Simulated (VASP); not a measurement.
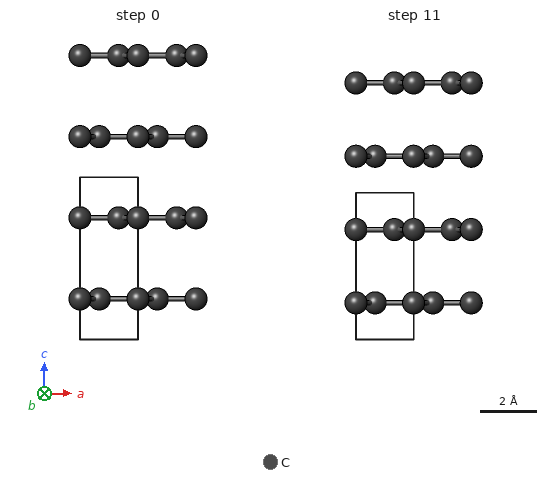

The structure of solid C (set up in P6_3/mmc) before (left) and after (right) a relaxation, at one scale.

A ball-and-stick model of the cell of the calculation, repeated 2 × 1 × 2 with one cell outlined, seen along the b axis.

The run lets cell and atoms move.

These are results of Kohn-Sham DFT of a periodic cell, PBE with D3(BJ), VASP PAW PBE potentials, recommended (VASP), not measurements.

Input file:
```
SYSTEM = C
ALGO = Normal
EDIFF = 1E-7
EDIFFG = -0.002
ENCUT = 250
GGA = PE
IBRION = 2
ISIF = 3
ISMEAR = 0
IVDW = 12
KPAR = 4
LASPH = .True.
LCHARG = .False.
LREAL = .False.
LWAVE = .False.
NELM = 80
NSW = 80
PREC = Accurate
SIGMA = 0.02
```

Launched with:
```bash
cat potpaw_PBE.64/C/POTCAR > POTCAR
mpirun -np 4 vasp_std > vasp.out
```

Describe what moved and what it gained.

Answer. The atoms keep their places relative to the cell (all moves are under 0.005 Å). The drawn cell changes as follows: a = b 2.423 → 2.407 Å (−0.7 %), c 5.871 → 5.303 Å (−9.7 %); the volume changes by −10.8 %. Near-neighbour distances that change, for instance: C–C 1.399 → 1.390 Å. The space group stays P6_3/mmc (No. 194). After 11 geometry steps the energy has fallen by 94.1 meV per atom. All forces vanish by symmetry, so only the cell relaxes. The pressure goes from −23.18 to 0.00 GPa. The volume changes by over a tenth within one run on a fixed set of plane waves, so the end point should be relaxed again from the new cell.

Run time: the PBE+D3(BJ) cell relaxation behind this (4 atoms in its input) needed 17 s of wall time on 4 MPI ranks of Intel Xeon Platinum 8259CL (Skylake/Cascade Lake). The host was shared, so the time is rough.

A closer look at the VASP input:

There is a fault in the input of the VASP run above. ENCUT = 250 eV lies below the default cutoff (ENMAX) of the C potential. An incomplete basis shows most in the stress, where it acts as a false pressure (Pulay stress), and so also in a relaxed cell. The usual choice for stresses is about 1.3 times the largest ENMAX.

The run was repeated with this line in the INCAR, and nothing else changed:

```
ENCUT = 520
```

|  | first run | second run |
| --- | --- | --- |
| relaxed volume per atom (Å³) | 6.65 | 8.66 |
| relaxed length of the first cell vector (Å) | 2.407 | 2.466 |
| relaxed length of the third cell vector (Å) | 5.303 | 6.580 |

With the change the relaxed volume per atom grows by 2.01 Å³ (30 %). As far as this setting goes, the second run's values are the better ones. But the second run ends far from its input cell, whose plane waves it kept, so it should be relaxed again from there. The other settings and the input cell are as before, and weren't tested. The table's cell vectors are those of the input file, which needn't be the axes named or drawn above.

Both runs used VASP 6.6.1, the later one in a build with local bug fixes that don't change this comparison. The second took 112 s on one core of an Intel Xeon Platinum 8375C, on a shared host.
